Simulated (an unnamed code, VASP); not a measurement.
**NaCl: VASP beside the unnamed code**

One calculation is typed for both programs; each brings its own data sets and cutoff. How far apart do they land?

Main program and level: unnamed code; plane waves, with VASP 6.6.1 beside it; G0W0 gap at PBE.

The database entry behind the starting cell differs from later determinations by our own check (an axis about 0.4 % short against later determinations), so it need not match the best structure at ambient conditions.

## Step 1: Set-up

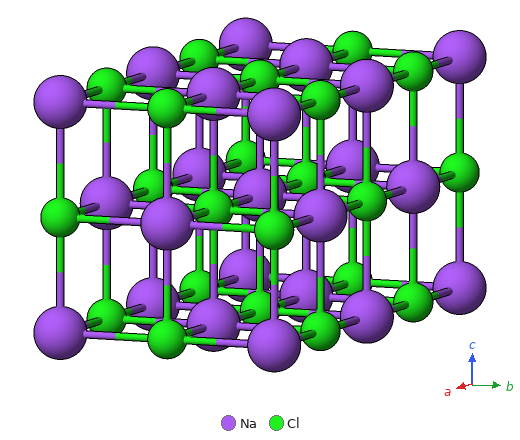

The starting structure, seen slightly off an axis (sodium purple, chlorine green). 2×1×1 cells are drawn. This picture shows the conventional cell, with its axes. Some periodic images of atoms are drawn too.

As a file:

```cif
data_structure
_symmetry_space_group_name_H-M 'Fm-3m'
_symmetry_Int_Tables_number 225
_cell_length_a 5.6200
_cell_length_b 5.6200
_cell_length_c 5.6200
_cell_angle_alpha 90.000
_cell_angle_beta 90.000
_cell_angle_gamma 90.000
_cell_volume 177.50
loop_
_atom_site_label
_atom_site_type_symbol
_atom_site_symmetry_multiplicity
_atom_site_Wyckoff_symbol
_atom_site_fract_x
_atom_site_fract_y
_atom_site_fract_z
_atom_site_occupancy
Na1 Na 4 a 0.00000 0.00000 0.00000 1
Cl1 Cl 4 b 0.50000 0.00000 0.00000 1
```

## Step 2: VASP: G0W0 gap, PBE

Quasiparticle shifts depend on high empty states and on the cores, so they are the hardest test of two PAW sets.

Lines of VASP's logs that name or quote its potential files are left out.

File INCAR:

```
SYSTEM = NaCl
PREC = Accurate
ENCUT = 400
ISMEAR = 0
SIGMA = 0.01
LREAL = .FALSE.
GGA = PE
NBANDS = 104
ALGO = EVGW0
NELMGW = 1
ENCUTGW = 100
NOMEGA = 48
PRECFOCK = Fast
NBANDSGW = 16
LWAVE = .TRUE.
LCHARG = .FALSE.
```

File POSCAR:

```
NaCl
1.0
    0.0000000000      2.8100000000      2.8100000000
    2.8100000000      0.0000000000      2.8100000000
    2.8100000000      2.8100000000      0.0000000000
Na Cl
1 1
Direct
    0.0000000000      0.0000000000      0.0000000000
    0.5000000000      0.5000000000      0.5000000000
```

File KPOINTS:

```
Automatic mesh
0
Gamma
6 6 6
0 0 0
```

The projector-augmented-wave data sets are Na_sv_GW and Cl_GW (PBE family, release 64).

On the command line:

```
mpirun -np 8 vasp_std
```

Numbers of over 12 decimals in the logs are rounded to 6 here.

Log:

```text
[banner, memory and clock lines left out]
running    8 mpi-ranks, on    1 nodes
 distrk:  each k-point on    8 cores,    1 groups
 distr:  one band on    1 cores,    8 groups

 POSCAR found type information on POSCAR NaCl
 POSCAR found :  2 types and       2 ions
|                                                                             |
|           W    W    AA    RRRRR   N    N  II  N    N   GGGG   !!!           |
|           W    W   A  A   R    R  NN   N  II  NN   N  G    G  !!!           |
|           W    W  A    A  R    R  N N  N  II  N N  N  G       !!!           |
|           W WW W  AAAAAA  RRRRR   N  N N  II  N  N N  G  GGG   !            |
|           WW  WW  A    A  R   R   N   NN  II  N   NN  G    G                |
|           W    W  A    A  R    R  N    N  II  N    N   GGGG   !!!           |
|                                                                             |
|     For optimal performance we recommend to set                             |
|       NCORE = 2 up to number-of-cores-per-socket                            |
|     NCORE specifies how many cores store one orbital (NPAR=cpu/NCORE).      |
|     This setting can greatly improve the performance of VASP for DFT.       |
|     The default, NCORE=1 might be grossly inefficient on modern             |
|     multi-core architectures or massively parallel machines. Do your [...]  |
|     Unfortunately you need to use the default for GW and RPA                |
|     calculations (for HF NCORE is supported but not extensively tested      |
|     yet).                                                                   |
|                                                                             |

|                                                                             |
|           W    W    AA    RRRRR   N    N  II  N    N   GGGG   !!!           |
|           W    W   A  A   R    R  NN   N  II  NN   N  G    G  !!!           |
|           W    W  A    A  R    R  N N  N  II  N N  N  G       !!!           |
|           W WW W  AAAAAA  RRRRR   N  N N  II  N  N N  G  GGG   !            |
|           WW  WW  A    A  R   R   N   NN  II  N   NN  G    G                |
|           W    W  A    A  R    R  N    N  II  N    N   GGGG   !!!           |
|                                                                             |
|     The default for ENCUTGWSOFT is different in this version of VASP.       |
|     please manually set ENCUTGWSOFT =100 in the INCAR file.                 |
|                                                                             |

 LDA part: xc-table for (Slater+PW92), standard interpolation
 found WAVECAR, reading the header
 POSCAR, INCAR and KPOINTS ok, starting setup
 FFT: planning ... GRIDC
 FFT: planning ... GRID_SOFT
 FFT: planning ... GRID
 reading WAVECAR
 the WAVECAR file was read successfully
 initial charge from wavefunction

 The Fermi energy was updated, please check that it is located mid-gap
 values below the HOMO (VB) or above the LUMO (CB) will cause erroneous energies
 E-fermi :   1.7024

 calculate exact exchange contribution
 the WAVEDER file was read successfully
energies w=
    0.000    0.000    1.615    0.000    3.223    0.000    4.820    0.000
    6.401    0.000    7.962    0.000    9.499    0.000   11.011    0.000
   12.496    0.000   13.956    0.000   15.390    0.000   16.802    0.000
   18.192    0.000   19.564    0.000   20.922    0.000   22.269    0.000
   23.610    0.000   24.948    0.000   26.290    0.000   27.639    0.000
   29.002    0.000   30.384    0.000   31.793    0.000   33.234    0.000
   34.717    0.000   36.250    0.000   37.843    0.000   39.507    0.000
   41.256    0.000   43.105    0.000   45.072    0.000   47.178    0.000
   49.450    0.000   51.917    0.000   54.619    0.000   57.603    0.000
   60.928    0.000   64.671    0.000   68.931    0.000   73.837    0.000
   79.565    0.000   86.357    0.000   94.553    0.000  104.654    0.000
  117.419    0.000  134.064    0.000  156.657    0.000  189.036    0.000
 responsefunction array rank=     120
 LDA part: xc-table for (Slater+PW92), standard interpolation

 allocating   6 responsefunctions rank=   120
 shmem allocating  48 responsefunctions rank=   120
 response function shared by NCSHMEM nodes    1
 Doing            6  frequencies on each core in blocks of           48
NQ=   1    0.0000    0.0000    0.0000,
|.........|.........|.........|.........|.........|.........|.........|.........
 performed        385000 updates of chi_q(r,r)
 total number of BLAS operations         39.33 Gflops
NQ=   2    0.1667    0.0000    0.0000,
|.........|.........|.........|.........|.........|.........|.........|.........
 performed       1076000 updates of chi_q(r,r)
 total number of BLAS operations         99.14 Gflops
NQ=   3    0.3333    0.0000    0.0000,
|.........|.........|.........|.........|.........|.........|.........|.........
 performed       1767000 updates of chi_q(r,r)
 total number of BLAS operations        152.25 Gflops
NQ=   4    0.5000    0.0000    0.0000,
|.........|.........|.........|.........|.........|.........|.........|.........
 performed       2291000 updates of chi_q(r,r)
 total number of BLAS operations        201.22 Gflops
NQ=   5    0.1667    0.1667    0.0000,
|.........|.........|.........|.........|.........|.........|.........|.........
 performed       2905000 updates of chi_q(r,r)
 total number of BLAS operations        247.48 Gflops
NQ=   6    0.3333    0.1667    0.0000,
|.........|.........|.........|.........|.........|.........|.........|.........
 performed       3875000 updates of chi_q(r,r)
 total number of BLAS operations        329.87 Gflops
NQ=   7    0.5000    0.1667    0.0000,
|.........|.........|.........|.........|.........|.........|.........|.........
 performed       4845000 updates of chi_q(r,r)
 total number of BLAS operations        405.99 Gflops
NQ=   8   -0.3333    0.1667    0.0000,
|.........|.........|.........|.........|.........|.........|.........|.........
 performed       5815000 updates of chi_q(r,r)
 total number of BLAS operations        482.10 Gflops
NQ=   9   -0.1667    0.1667    0.0000,
|.........|.........|.........|.........|.........|.........|.........|.........
 performed       6612000 updates of chi_q(r,r)
 total number of BLAS operations        544.65 Gflops
NQ=  10    0.3333    0.3333    0.0000,
|.........|.........|.........|.........|.........|.........|.........|.........
 performed       7226000 updates of chi_q(r,r)
 total number of BLAS operations        597.83 Gflops
NQ=  11    0.5000    0.3333    0.0000,
|.........|.........|.........|.........|.........|.........|.........|.........
 performed       8196000 updates of chi_q(r,r)
 total number of BLAS operations        678.63 Gflops
NQ=  12   -0.3333    0.3333    0.0000,
|.........|.........|.........|.........|.........|.........|.........|.........
 performed       8993000 updates of chi_q(r,r)
 total number of BLAS operations        743.73 Gflops
NQ=  13    0.5000    0.5000    0.0000,
|.........|.........|.........|.........|.........|.........|.........|.........
 performed       9477000 updates of chi_q(r,r)
 total number of BLAS operations        776.56 Gflops
NQ=  14    0.5000    0.3333    0.1667,
|.........|.........|.........|.........|.........|.........|.........|.........
 performed      10454000 updates of chi_q(r,r)
 total number of BLAS operations        856.32 Gflops
NQ=  15   -0.3333    0.3333    0.1667,
|.........|.........|.........|.........|.........|.........|.........|.........
 performed      11344000 updates of chi_q(r,r)
 total number of BLAS operations        933.41 Gflops
NQ=  16   -0.3333    0.5000    0.1667,
|.........|.........|.........|.........|.........|.........|.........|.........
 performed      12141000 updates of chi_q(r,r)
 total number of BLAS operations       1002.43 Gflops
 resolving degeneracies of screened two electron integrals

 calculate QP shifts <psi_nk| G(iteration)W_0 |psi_nk>: iteration 1
 writing wavefunctions
 entering main loop
```

Parts of OUTCAR (step 2):

```text
ion  position               nearest neighbor table
   1  0.000  0.000  0.000-
   2  0.500  0.500  0.500-

  LATTYP: Found a face centered cubic cell.
 ALAT       =     5.6200000000

 Subroutine GETGRP returns: Found 48 space group operations
 (whereof 48 operations were pure point group operations)

The static configuration has the point symmetry O_h .

 Found     16 irreducible k-points:

   k-points           NKPTS =     16   k-points in BZ     NKDIM =    216   number of bands    NBANDS=    104

   dimension x,y,z NGX =    28 NGY =   28 NGZ =   28
   dimension x,y,z NGXF=    56 NGYF=   56 NGZF=   56

   ENCUT  =  400.0 eV  29.40 Ry    5.42 a.u.   6.48  6.48  6.48*2*pi/ulx,y,z

   NELECT =      16.0000    total number of electrons

  energy-cutoff  :      400.00
  volume of cell :       44.38
      direct lattice vectors                 reciprocal lattice vectors
     0.000000000  2.810000000  2.810000000    -0.177935943  0.177935943  0.177935943
     2.810000000  0.000000000  2.810000000     0.177935943 -0.177935943  0.177935943
     2.810000000  2.810000000  0.000000000     0.177935943  0.177935943 -0.177935943

 k-points in reciprocal lattice and weights: Automatic mesh
   0.00000000  0.00000000  0.00000000       0.005
   0.16666667  0.00000000  0.00000000       0.037
   0.33333333  0.00000000  0.00000000       0.037
   0.50000000  0.00000000  0.00000000       0.019
   0.16666667  0.16666667  0.00000000       0.028
   0.33333333  0.16666667  0.00000000       0.111
   0.50000000  0.16666667  0.00000000       0.111
  -0.33333333  0.16666667  0.00000000       0.111
  -0.16666667  0.16666667  0.00000000       0.056
[...]
-0.33333333  0.33333333  0.16666667       0.111
  -0.33333333  0.50000000  0.16666667       0.056

 E-fermi :   1.7024

 QP shifts <psi_nk| G(iteration)W_0 |psi_nk>: iteration 1
 for sc-GW calculations column KS-energies equals QP-energies in previous step
 and V_xc(KS)=  KS-energies - (<T + V_ion + V_H > + <T+V_H+V_ion>^1  + <V_x>^1)
 k-point   1 :       0.0000    0.0000    0.0000
  band No.  KS-energies  QP-energies   sigma(KS)   V_xc(KS)     V^pw_x(r,r')   Z            occupation Imag(sigma)
    ...
      5     -13.5584     -14.9489     -16.9101     -14.9637     -24.2366       0.7144       2.0000       1.6870
      6      -0.8754      -2.6662     -16.7769     -14.5356     -18.8681       0.7990       2.0000       0.1878
      7      -0.8754      -2.6662     -16.7769     -14.5356     -18.8681       0.7990       2.0000       0.1878
      8      -0.8754      -2.6662     -16.7769     -14.5356     -18.8681       0.7990       2.0000       0.1878
      9       4.2803       5.2292      -7.0545      -8.1647      -4.1182       0.8547       0.0000      -0.1492
     10      10.1739      11.4759      -6.7623      -8.3076      -3.5249       0.8425       0.0000      -0.1949
     11      10.1739      11.4759      -6.7623      -8.3076      -3.5249       0.8425       0.0000      -0.1949
     12      10.1739      11.4759      -6.7623      -8.3076      -3.5249       0.8425       0.0000      -0.1949
    ...

 k-point   2 :       0.1667    0.0000    0.0000
  band No.  KS-energies  QP-energies   sigma(KS)   V_xc(KS)     V^pw_x(r,r')   Z            occupation Imag(sigma)
    ...
      5     -13.4760     -14.8575     -17.0115     -15.0784     -24.3236       0.7147       2.0000       1.6596
      6      -1.4842      -3.3597     -16.0039     -13.6419     -18.0975       0.7940       2.0000       0.2014
      7      -0.9458      -2.7530     -16.7032     -14.4401     -18.8032       0.7985       2.0000       0.1897
      8      -0.9458      -2.7530     -16.7032     -14.4401     -18.8032       0.7985       2.0000       0.1897
      9       5.0980       6.1097      -7.5443      -8.7392      -4.5933       0.8467       0.0000      -0.1552
     10       9.4182      10.5718      -6.6391      -8.0117      -3.4376       0.8404       0.0000      -0.1964
     11      10.4557      11.7949      -6.9418      -8.5378      -3.6609       0.8391       0.0000      -0.2024
     12      10.4557      11.7949      -6.9418      -8.5378      -3.6609       0.8391       0.0000      -0.2024
    ...

 k-point   3 :       0.3333    0.0000    0.0000
  band No.  KS-energies  QP-energies   sigma(KS)   V_xc(KS)     V^pw_x(r,r')   Z            occupation Imag(sigma)
    ...
      5     -13.3037     -14.6644     -17.2282     -15.3249     -24.5115       0.7149       2.0000       1.6057
      6      -2.4278      -4.4819     -15.2362     -12.6471     -17.4513       0.7933       2.0000       0.2350
      7      -1.0802      -2.9166     -16.5708     -14.2670     -18.6891       0.7971       2.0000       0.1936
      8      -1.0802      -2.9166     -16.5708     -14.2670     -18.6891       0.7971       2.0000       0.1936
      9       6.2036       7.2062      -7.1278      -8.3115      -4.1302       0.8471       0.0000      -0.1644
     10       9.2425      10.5162      -7.7342      -9.2697      -4.4049       0.8296       0.0000      -0.2208
     11      10.2717      11.6936      -7.4118      -9.1049      -4.1478       0.8398       0.0000      -0.1993
     12      10.2717      11.6936      -7.4118      -9.1049      -4.1478       0.8398       0.0000      -0.1993
    ...

 k-point   4 :       0.5000    0.0000    0.0000
  band No.  KS-energies  QP-energies   sigma(KS)   V_xc(KS)     V^pw_x(r,r')   Z            occupation Imag(sigma)
    ...
      5     -13.2136     -14.5671     -17.3444     -15.4583     -24.6138       0.7176       2.0000       1.5785
      6      -2.8274      -4.9489     -14.9808     -12.2905     -17.2667       0.7886       2.0000       0.2532
      7      -1.1444      -2.9961     -16.5110     -14.1880     -18.6383       0.7971       2.0000       0.1954
      8      -1.1444      -2.9961     -16.5110     -14.1880     -18.6383       0.7971       2.0000       0.1954
      9       6.4039       7.3370      -6.6320      -7.7284      -3.6778       0.8511       0.0000      -0.1611
     10       9.8485      11.2863      -8.6734     -10.4323      -5.1145       0.8174       0.0000      -0.2618
     11      10.0434      11.4691      -7.5090      -9.2052      -4.2748       0.8405       0.0000      -0.1951
     12      10.0434      11.4691      -7.5090      -9.2052      -4.2748       0.8405       0.0000      -0.1951
    ...

[... 4 further parts left out ...]
```

## A fault in the set-up: too few frequencies

One setting of VASP's run of step 2 needs a second look, although the log doesn't warn of it: the frequency grid. With NOMEGA = 48 and the range left to VASP, the grid reaches 189 eV, and near 10 eV its points lie 1.51 eV apart. A coarse grid also brings a wide broadening, because the default CSHIFT goes as OMEGAMAX/NOMEGA, and that shifts the quasiparticle levels.

The rerun takes more frequencies, sets the end of the grid's dense part (OMEGAMAX), and fixes CSHIFT so that grid and broadening can be tested one at a time. After a fresh ground state and empty bands, the GW step runs with these changes:

```diff
-NOMEGA = 48
+NOMEGA = 384
+MAXMEM = 1400
+OMEGAMAX = 30
+CSHIFT = 0.2
```

MAXMEM only caps each rank's memory. Started by `mpirun -np 8 vasp_std`, it gives these band edges in OUTCAR:

```text
 k-point   1 :       0.0000    0.0000    0.0000
  band No.  KS-energies  QP-energies   sigma(KS)   V_xc(KS)     V^pw_x(r,r')   Z            occupation Imag(sigma)
    ...
      8      -0.8754      -2.6539     -16.7629     -14.5356     -18.8681       0.7985       2.0000       0.0265
      9       4.2803       5.1954      -7.0999      -8.1647      -4.1182       0.8595       0.0000      -0.0298
```

All runs of the test:

| run | NOMEGA | OMEGAMAX (eV) | CSHIFT (eV) | spacing near 10 eV (eV) | gap (eV) |
| --- | --- | --- | --- | --- | --- |
| first run | 48 | default | default | 1.51 | 7.895 |
| the same again | 48 | default | default | 1.51 | 7.895 |
| test | 192 | 30 | 0.4 | 0.30 | 7.853 |
| test | 192 | 30 | 0.2 | 0.30 | 7.857 |
| rerun | 384 | 30 | 0.2 | 0.15 | 7.849 |

Doubling the grid from 192 to 384 points moves the gap by 7 meV. Halving the broadening from 0.4 to 0.2 eV moves it by 4 meV. The rerun is thus converged in the frequency integration to about 0.02 eV. Differences are taken before rounding. The first run was on 8 MPI ranks of Intel Xeon Platinum 8259CL at 2.50GHz (Skylake/Cascade Lake), shared host. The new runs used another build of VASP 6.6.1, on 8 MPI ranks of AMD EPYC (Zen 3) in a virtual machine, shared host.

The quasiparticle gap on this mesh is 7.85 eV, not 7.90 eV: the first grid put it 0.05 eV too high. Anything else that rests on VASP's first quasiparticle levels still carries the first grid's error. The reruns keep the bands, response cutoff and k mesh of the first, so they say nothing about convergence in those.

[end of part 1 of 2]

[Lines on the potential files, build, host, timing and source positions are cut from VASP's logs without a mark.]

[Logs are printed without paths, hosts, clocks, repeated set-up lines and the standing remarks that a program may print on its own settings, such as how far it seeks lower states.]

[Hosts, paths, dates, database ids (printed as entryN), source tags and the programs' standing remarks are cut or masked in the printed files.]
